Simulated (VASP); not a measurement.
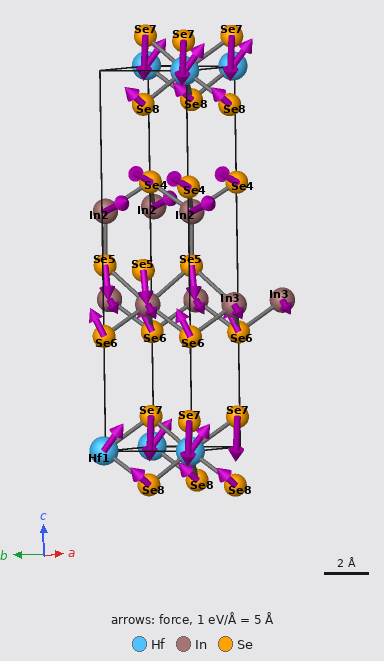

Starting geometry of solid HfIn2Se5 (a generated structure, set up in P1) with the computed forces as purple arrows. A ball-and-stick model of the cell of the calculation, seen from a free direction.

The run lets cell and atoms move.

Theory: Kohn-Sham DFT of a periodic cell, PBE, VASP PAW PBE potentials, recommended in VASP.

Input
```
PREC = Normal ; ENCUT = 520
EDIFF = 1E-5 ; ISMEAR = 0
SIGMA = 0.05 ; LREAL = Auto
LASPH = True ; NELM = 80
ALGO = Fast ; ISIF = 3
LWAVE = False ; LCHARG = False
GGA = PE ; IBRION = 2
NSW = 110 ; EDIFFG = -0.03
ISYM = 0
```

Command:
```bash
cat potpaw_PBE.64/Hf_pv/POTCAR potpaw_PBE.64/In_d/POTCAR potpaw_PBE.64/Se/POTCAR > POTCAR
mpirun -np 1 vasp_std > vasp.out
```

Q: What follows when this structure is relaxed?

A: It isn't relaxed: the largest force vector, on Se4, is 0.55 eV/Å. The final displacements follow the starting forces only in part (cosine between the two patterns 0.73). After 17 geometry steps the energy has fallen by 13.1 meV per atom. Largest force component: 0.43 eV/Å at the start, 0.026 eV/Å at the end. The pressure goes from −0.80 to 0.04 GPa. The largest move relative to the cell is that of Hf1, 0.11 Å roughly along [−1 −2 0]. By element the largest moves are Hf 0.11 Å, Se 0.07 Å, In 0.04 Å. Cell: a 4.024 → 3.974 Å (−1.2 %), b 4.012 → 3.969 Å (−1.1 %), c 17.723 → 17.659 Å (−0.4 %), α 89.1° → 90.1°, β 91.5° → 90.3°, γ 121.4° → 120.0°. Volume −1.2 %. Near-neighbour distances that change, for instance: Hf1–Se8 2.870 → 2.732 Å, Hf1–Se7 2.836 → 2.720 Å, In2–Se4 2.740 → 2.639 Å, Hf1–Se7 (another image) 2.636 → 2.718 Å. Among the angles between lasting bonds that change: Se7–Hf1–Se8 93.1° → 86.7°, Se7–Hf1–Se8 174.3° → 179.5°, Se7–Hf1–Se8 82.7° → 86.6°. The space group stays P1 (No. 1).

Limits of the set-up: layers or molecules are held without a dispersion correction, so any spacing between them is unreliable.

Time and hardware: the PBE cell relaxation behind this (8 atoms in its input) took 6 min (wall time) on one MPI rank of Intel Xeon 6975P-C (Granite Rapids). The host was shared, so the time is rough.

Checking the settings:

The output of the VASP run above holds a warning:

```
You have a (more or less) 'small supercell' and for smaller cells
it is recommended to use the reciprocal-space projection scheme!
The real-space optimization is not efficient for small cells and it
is also less accurate ...
Therefore, set LREAL=.FALSE. in the INCAR file.
```

LREAL = Auto evaluates the projectors on a real-space grid. That approximation is meant to save time in large cells, and LREAL = .FALSE. avoids its error.

So the calculation was run again with this line in the INCAR, all else as before:

```
LREAL = .FALSE.
```

The warning no longer appears.

|  | first run | second run |
| --- | --- | --- |
| relaxed length of the first cell vector (Å) | 3.974 | 3.978 |
| relaxed length of the second cell vector (Å) | 3.969 | 3.971 |
| relaxed length of the third cell vector (Å) | 17.659 | 17.654 |

Here the values hardly move, which could only be known by checking.

Both runs used VASP 6.6.1, the later one in a build with local bug fixes. The second took 12 min on one core of an Intel Xeon 6975P-C, on a shared host.
